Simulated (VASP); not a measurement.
**LaC2: geometry relaxation (part 4 of 4)**

LaC2 (I4/mmm, 3 atoms in the cell); Kohn-Sham DFT of a periodic cell, LDA, VASP PAW LDA potentials, recommended, no spin polarisation (VASP 6.6.1); cutoff 350 eV, 8×8×8 k-mesh, Gaussian smearing of 0.1 eV. The structure derives from an entry of the Crystallography Open Database.

Geometry of the input (Å; fractional positions):
```
-1.9670  1.9670  3.2860
1.9670  -1.9670  3.2860
1.9670  1.9670  -3.2860
La 0.0000  0.0000  0.0000
C  0.4030  0.4030  0.0000
C  0.5970  0.5970  -0.0000
```

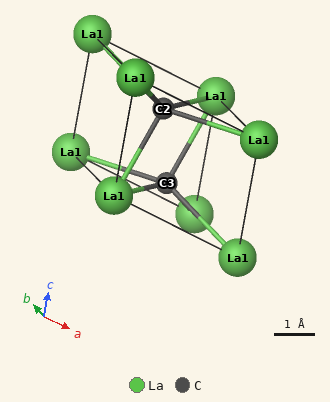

*The geometry at step 6, counting from 0 (ball-and-stick view of the reduced cell, seen slightly off an axis; atoms are numbered from 1 in the order of the input).*

Parts of OUTCAR, continued
```
 -----------------------------------------------------------------------------
  energy-cutoff  :      350.00
  volume of cell :       48.49
      direct lattice vectors                 reciprocal lattice vectors
    -1.931965920  1.931965920  3.247847885     0.000000000  0.258803737  0.153948097
     1.931965920 -1.931965920  3.247847885     0.258803737  0.000000000  0.153948097
     1.931965920  1.931965920 -3.247847885     0.258803737  0.258803737  0.000000000

 POSITION                                       TOTAL-FORCE (eV/Angst)
 -----------------------------------------------------------------------------------
      0.00000      0.00000      0.00000        -0.000000     -0.000000      0.000000
      0.00000      0.00000      2.59588         0.000000      0.000000      0.977815
      0.00000      0.00000      3.89981        -0.000000     -0.000000     -0.977815
 -----------------------------------------------------------------------------------
    total drift:                               -0.000000     -0.000000      0.000000

  FREE ENERGIE OF THE ION-ELECTRON SYSTEM (eV)
  ---------------------------------------------------
  free  energy   TOTEN  =       -26.1993458137 eV

  energy  without entropy=      -26.1953971157  energy(sigma->0) =      -26.19737146

[... ionic steps 4 to 9 ...]

--------------------------------------- Ionic step       10  -------------------------------------------

 number of electron      19.0000002 magnetization

------------------------ aborting loop because EDIFF is reached ----------------------------------------

  FORCE on cell =-STRESS in cart. coord.  units (eV):
  Direction    XX          YY          ZZ          XY          YZ          ZX
  --------------------------------------------------------------------------------------
  -------------------------------------------------------------------------------------
  Total        0.0083467      0.0083467     -0.4495145      0.0000000      0.0000000      0.0000000
  in kB        0.2808713      0.2808713    -15.1264904      0.0000000      0.0000000      0.0000000
  external PRESSURE =      -4.8549159 kB  Pullay stress =       0.0000000 kB

 VOLUME and BASIS-vectors are now :
 -----------------------------------------------------------------------------
  energy-cutoff  :      350.00
  volume of cell :       47.61
      direct lattice vectors                 reciprocal lattice vectors
    -1.917218498  1.917218498  3.238269018     0.000000000  0.260794479  0.154403478
     1.917218498 -1.917218498  3.238269018     0.260794479  0.000000000  0.154403478
     1.917218498  1.917218498 -3.238269018     0.260794479  0.260794479  0.000000000

 POSITION                                       TOTAL-FORCE (eV/Angst)
 -----------------------------------------------------------------------------------
      0.00000      0.00000      6.47654         0.000000      0.000000     -0.000000
      1.91722      1.91722     -0.64530        -0.000000     -0.000000      0.243479
      0.00000      0.00000      3.88357         0.000000      0.000000     -0.243479
 -----------------------------------------------------------------------------------
    total drift:                                0.000000     -0.000000      0.000000

  FREE ENERGIE OF THE ION-ELECTRON SYSTEM (eV)
  ---------------------------------------------------
  free  energy   TOTEN  =       -26.2136496425 eV

  energy  without entropy=      -26.2095947445  energy(sigma->0) =      -26.21162219

--------------------------------------- Ionic step       11  -------------------------------------------

 number of electron      19.0000002 magnetization

------------------------ aborting loop because EDIFF is reached ----------------------------------------

  FORCE on cell =-STRESS in cart. coord.  units (eV):
  Direction    XX          YY          ZZ          XY          YZ          ZX
  --------------------------------------------------------------------------------------
  -------------------------------------------------------------------------------------
  Total       -0.0279612     -0.0279612     -0.0215861      0.0000000     -0.0000000      0.0000000
  in kB       -0.9411624     -0.9411624     -0.7265815      0.0000000     -0.0000000      0.0000000
  external PRESSURE =      -0.8696355 kB  Pullay stress =       0.0000000 kB

 VOLUME and BASIS-vectors are now :
 -----------------------------------------------------------------------------
  energy-cutoff  :      350.00
  volume of cell :       47.60
      direct lattice vectors                 reciprocal lattice vectors
    -1.918267033  1.918267033  3.233875141     0.000000000  0.260651928  0.154613267
     1.918267033 -1.918267033  3.233875141     0.260651928  0.000000000  0.154613267
     1.918267033  1.918267033 -3.233875141     0.260651928  0.260651928  0.000000000

 POSITION                                       TOTAL-FORCE (eV/Angst)
 -----------------------------------------------------------------------------------
      0.00000      0.00000     -0.00000        -0.000000     -0.000000      0.000000
      0.00000      0.00000      2.59069         0.000000      0.000000     -0.000061
      0.00000      0.00000      3.87706        -0.000000     -0.000000      0.000061
 -----------------------------------------------------------------------------------
    total drift:                               -0.000000     -0.000000      0.000000

  FREE ENERGIE OF THE ION-ELECTRON SYSTEM (eV)
  ---------------------------------------------------
  free  energy   TOTEN  =       -26.2142652348 eV

  energy  without entropy=      -26.2101696566  energy(sigma->0) =      -26.21221745

--------------------------------------- Ionic step       12  -------------------------------------------

 number of electron      19.0000002 magnetization

 Free energy of the ion-electron system (eV)
  ---------------------------------------------------
  ext. energy  EPLUGINS =         0.00000000
  ---------------------------------------------------
  free energy    TOTEN  =       -26.21427510 eV

  energy without entropy =      -26.21018318  energy(sigma->0) =      -26.21222914

 E-fermi :   7.6558     XC(G=0): -10.8137

 val. band max:        7.6203207630   @ k =   0.1250  -0.0000   0.0000
 cond. band min:       7.6813254604   @ k =   0.5000   0.5000   0.3750
 fundamental gap:      0.0610046974
 Fermi energy:         7.6558194871

 k-point     1 :       0.0000    0.0000    0.0000
  band No.  band energies     occupation
      1     -24.3368      2.00000
      2      -7.8811      2.00000
      3      -7.8811      2.00000
      4      -7.7580      2.00000
      5      -6.9857      2.00000
      6       2.8030      2.00000
      7       2.9649      2.00000
      8       4.5533      2.00000
      9       4.5533      2.00000
     10       7.5569      1.83801
     11       7.5569      1.83801
     12       8.2185      0.00000
     13       9.7636      0.00000

 k-point     2 :       0.1250   -0.0000    0.0000
  band No.  band energies     occupation
      1     -24.3208      2.00000
      2      -8.3817      2.00000
      3      -7.8719      2.00000
      4      -7.8012      2.00000
      5      -6.4876      2.00000
      6       2.2259      2.00000
      7       3.5573      2.00000
      8       4.2681      2.00000
      9       4.2875      2.00000
     10       7.6203      1.38435
     11       7.7792      0.08113
     12       8.4738      0.00000
     13       9.9706      0.00000

 k-point     3 :       0.2500   -0.0000    0.0000
  band No.  band energies     occupation
      1     -24.2819      2.00000
      2      -9.0591      2.00000
      3      -7.8795      2.00000
      4      -7.8492      2.00000
      5      -5.8379      2.00000
      6       1.6571      2.00000
      7       3.4019      2.00000
      8       3.6843      2.00000
      9       4.5873      2.00000
     10       7.9173      0.00022
     11       8.3550      0.00000
     12       9.1433      0.00000
     13      10.2733      0.00000

 k-point     4 :       0.3750    0.0000   -0.0000
  band No.  band energies     occupation
      1     -24.2425      2.00000
      2      -9.5359      2.00000
      3      -7.9548      2.00000
      4      -7.8257      2.00000
      5      -5.3840      2.00000
      6       1.2422      2.00000
      7       2.8824      2.00000
      8       3.1970      2.00000
      9       5.3003      2.00000
     10       8.4557      0.00000
     11       9.0107      0.00000
     12       9.7534      0.00000
     13      10.4110      0.00000

 k-point     5 :       0.5000   -0.0000    0.0000
  band No.  band energies     occupation
      1     -24.2260      2.00000
      2      -9.7060      2.00000
      3      -7.9854      2.00000
      4      -7.8157      2.00000
      5      -5.2210      2.00000
      6       1.0866      2.00000
      7       2.6828      2.00000
      8       3.0161      2.00000
      9       5.6259      2.00000
     10       8.7995      0.00000
     11       9.2887      0.00000
     12       9.9379      0.00000
     13      10.4106      0.00000

 [... the levels of 18 k-points are left out ...]

 k-point    24 :       0.3750    0.1250    0.1250
  band No.  band energies     occupation
      1     -24.1957      2.00000
      2      -9.3400      2.00000
      3      -8.2595      2.00000
      4      -7.9948      2.00000
      5      -5.9447      2.00000
      6       1.4167      2.00000
      7       3.5323      2.00000
      8       3.6961      2.00000
      9       5.6288      2.00000
     10       7.9804      0.00000
     11       8.1822      0.00000
     12      10.0510      0.00000
     13      10.2025      0.00000

 [... further k-points ...]

------------------------ aborting loop because EDIFF is reached ----------------------------------------

  FORCE on cell =-STRESS in cart. coord.  units (eV):
  Direction    XX          YY          ZZ          XY          YZ          ZX
  --------------------------------------------------------------------------------------
  -------------------------------------------------------------------------------------
  Total        0.0014445      0.0014445      0.0025070      0.0000000      0.0000000      0.0000000
  in kB        0.0486591      0.0486591      0.0844475      0.0000000      0.0000000      0.0000000
  external PRESSURE =       0.0605886 kB  Pullay stress =       0.0000000 kB

 VOLUME and BASIS-vectors are now :
 -----------------------------------------------------------------------------
  energy-cutoff  :      350.00
  volume of cell :       47.56
      direct lattice vectors                 reciprocal lattice vectors
    -1.917675787  1.917675787  3.233440707     0.000000000  0.260732290  0.154634040
     1.917675787 -1.917675787  3.233440707     0.260732290  0.000000000  0.154634040
     1.917675787  1.917675787 -3.233440707     0.260732290  0.260732290  0.000000000

 POSITION                                       TOTAL-FORCE (eV/Angst)
 -----------------------------------------------------------------------------------
      0.00000      0.00000      6.46688        -0.000000     -0.000000      0.000000
      1.91768      1.91768     -0.64317         0.000000      0.000000      0.001015
      0.00000      0.00000      3.87661        -0.000000     -0.000000     -0.001015
 -----------------------------------------------------------------------------------
    total drift:                               -0.000000     -0.000000     -0.000000

  FREE ENERGIE OF THE ION-ELECTRON SYSTEM (eV)
  ---------------------------------------------------
  free  energy   TOTEN  =       -26.2142751018 eV

  energy  without entropy=      -26.2101831831  energy(sigma->0) =      -26.21222914

 reached required accuracy - stopping structural energy minimisation
```

CONTCAR
```
LaC2
   1.00000000000000
    -1.9176757870328653    1.9176757870328653    3.2334407072566846
     1.9176757870328653   -1.9176757870328653    3.2334407072566846
     1.9176757870328653    1.9176757870328653   -3.2334407072566846
  La              C
     1     2
Direct
     1.0000000000000000    1.0000000000000000    0.0000000000000000
     0.4005440025880750    0.4005440025880750    1.0000000000000000
     0.5994559974119249    0.5994559974119249    0.0000000000000000

  0.00000000E+00  0.00000000E+00  0.00000000E+00
  0.00000000E+00  0.00000000E+00  0.00000000E+00
  0.00000000E+00  0.00000000E+00  0.00000000E+00
```

Trajectory as extended XYZ (Å, eV, eV/Å), 12 frames, from step=0 to step=11
```
3
Lattice="-1.9670 1.9670 3.2860 1.9670 -1.9670 3.2860 1.9670 1.9670 -3.2860" Properties=species:S:1:pos:R:3:forces:R:3 step=0 energy=-26.12952
La    0.0000    0.0000    0.0000    0.0000   0.0000   0.0000
C     0.0000    0.0000    2.6485    0.0000   0.0000  -0.9412
C     0.0000    0.0000    3.9235    0.0000   0.0000   0.9412
3
Lattice="-1.8969 1.8969 3.2096 1.8969 -1.8969 3.2096 1.8969 1.8969 -3.2096" Properties=species:S:1:pos:R:3:forces:R:3 step=1 energy=-26.12845
La    0.0000    0.0000    0.0000    0.0000   0.0000   0.0000
C     1.8969    1.8969   -0.6670    0.0000   0.0000   2.6934
C     0.0000    0.0000    3.8766    0.0000   0.0000  -2.6934
3
Lattice="-1.9320 1.9320 3.2478 1.9320 -1.9320 3.2478 1.9320 1.9320 -3.2478" Properties=species:S:1:pos:R:3:forces:R:3 step=2 energy=-26.19935
La    0.0000    0.0000    0.0000    0.0000   0.0000   0.0000
C     0.0000    0.0000    2.5959    0.0000   0.0000   0.9778
C     0.0000    0.0000    3.8998    0.0000   0.0000  -0.9778
3
Lattice="-1.8779 1.8779 3.1267 1.8779 -1.8779 3.1267 1.8779 1.8779 -3.1267" Properties=species:S:1:pos:R:3:forces:R:3 step=3 energy=-25.94610
La    1.8779    1.8779    3.1267    0.0000   0.0000   0.0000
C     0.0000    0.0000    2.5177    0.0000   0.0000  -4.7682
C     0.0000    0.0000    3.7356    0.0000   0.0000   4.7682
3
Lattice="-1.9215 1.9215 3.2244 1.9215 -1.9215 3.2244 1.9215 1.9215 -3.2244" Properties=species:S:1:pos:R:3:forces:R:3 step=4 energy=-26.21330
La    0.0000    0.0000    0.0000    0.0000   0.0000   0.0000
C     0.0000    0.0000    2.5803    0.0000   0.0000   0.1601
C     0.0000    0.0000    3.8686    0.0000   0.0000  -0.1601
3
Lattice="-1.9210 1.9210 3.2233 1.9210 -1.9210 3.2233 1.9210 1.9210 -3.2233" Properties=species:S:1:pos:R:3:forces:R:3 step=5 energy=-26.21334
La    1.9210    1.9210    3.2233    0.0000   0.0000   0.0000
C     0.0000    0.0000    2.5795    0.0000   0.0000   0.1143
C     0.0000    0.0000    3.8670    0.0000   0.0000  -0.1143
3
Lattice="-1.9208 1.9208 3.2228 1.9208 -1.9208 3.2228 1.9208 1.9208 -3.2228" Properties=species:S:1:pos:R:3:forces:R:3 step=6 energy=-26.21334
La    0.0000    0.0000    0.0000    0.0000   0.0000   0.0000
C     0.0000    0.0000    2.5792    0.0000   0.0000   0.0937
C     0.0000    0.0000    3.8663    0.0000   0.0000  -0.0937
3
Lattice="-1.9181 1.9181 3.2348 1.9181 -1.9181 3.2348 1.9181 1.9181 -3.2348" Properties=species:S:1:pos:R:3:forces:R:3 step=7 energy=-26.21419
La    1.9181    1.9181    3.2348    0.0000   0.0000   0.0000
C     1.9181    1.9181   -0.6425    0.0000   0.0000  -0.0942
C     0.0000    0.0000    3.8773    0.0000   0.0000   0.0942
3
Lattice="-1.9185 1.9185 3.2328 1.9185 -1.9185 3.2328 1.9185 1.9185 -3.2328" Properties=species:S:1:pos:R:3:forces:R:3 step=8 energy=-26.21423
La    0.0000    0.0000    0.0000    0.0000   0.0000   0.0000
C     0.0000    0.0000    2.5901    0.0000   0.0000  -0.0623
C     0.0000    0.0000    3.8754    0.0000   0.0000   0.0623
3
Lattice="-1.9172 1.9172 3.2383 1.9172 -1.9172 3.2383 1.9172 1.9172 -3.2383" Properties=species:S:1:pos:R:3:forces:R:3 step=9 energy=-26.21365
La    0.0000    0.0000    6.4765    0.0000   0.0000   0.0000
C     1.9172    1.9172   -0.6453    0.0000   0.0000   0.2435
C     0.0000    0.0000    3.8836    0.0000   0.0000  -0.2435
3
Lattice="-1.9183 1.9183 3.2339 1.9183 -1.9183 3.2339 1.9183 1.9183 -3.2339" Properties=species:S:1:pos:R:3:forces:R:3 step=10 energy=-26.21427
La    0.0000    0.0000    0.0000    0.0000   0.0000   0.0000
C     0.0000    0.0000    2.5907    0.0000   0.0000  -0.0001
C     0.0000    0.0000    3.8771    0.0000   0.0000   0.0001
3
Lattice="-1.9177 1.9177 3.2334 1.9177 -1.9177 3.2334 1.9177 1.9177 -3.2334" Properties=species:S:1:pos:R:3:forces:R:3 step=11 energy=-26.21428
La    0.0000    0.0000    6.4669    0.0000   0.0000   0.0000
C     1.9177    1.9177   -0.6432    0.0000   0.0000   0.0010
C     0.0000    0.0000    3.8766    0.0000   0.0000  -0.0010
```

Key numbers

- outcome: converged
- space group (tolerance 0.01 Å): I4/mmm (139)
- electrons treated: 19
- free energy: −26.2143 eV
- gap on the k-point mesh: none (metallic)
- pressure: 0.01 GPa
- final volume: 47.56 Å³
- largest force (length of the vector) at the end: 0.001 eV/Å
- final cell: a = 4.220 Å, b = 4.220 Å, c = 4.220 Å, α = 125.95°, β = 125.95°, γ = 79.98°
- hardware: 1 thread of AMD EPYC (Zen 5), 192 GiB of memory available, shared host
- wall time: 8.4 min
- peak memory: 0.15 GiB

Notes

The volume changed by more than 5 % on the plane waves of the start, so the result carries a basis error; a second relaxation from the end is advised.

Follow-up:

There is a fault in the input of the VASP run above. ENCUT = 350 eV lies below the default cutoff (ENMAX) of the C potential. An incomplete basis shows most in the stress, where it acts as a false pressure (Pulay stress), and so also in a relaxed cell. The usual choice for stresses is about 1.3 times the largest ENMAX.

The run was repeated with this line in the INCAR, and nothing else changed:

```
ENCUT = 520
```

|  | first run | second run |
| --- | --- | --- |
| relaxed volume per atom (Å³) | 15.85 | 16.13 |
| relaxed length of the first cell vector (Å) | 4.220 | 4.242 |

With the change the relaxed volume per atom grows by 0.28 Å³ (1.8 %). As far as this setting goes, the second run's values are the better ones. The other settings and the input cell are as before, and weren't tested.

Both runs used VASP 6.6.1, the later one in a build with local bug fixes that don't change this comparison. The second took 8.0 min on one core of an Intel Xeon 6975P-C, on a shared host.

The run was launched with:

```sh
cat potpaw_LDA.64/La/POTCAR potpaw_LDA.64/C/POTCAR > POTCAR
mpirun -np 1 vasp_std > vasp.out
```
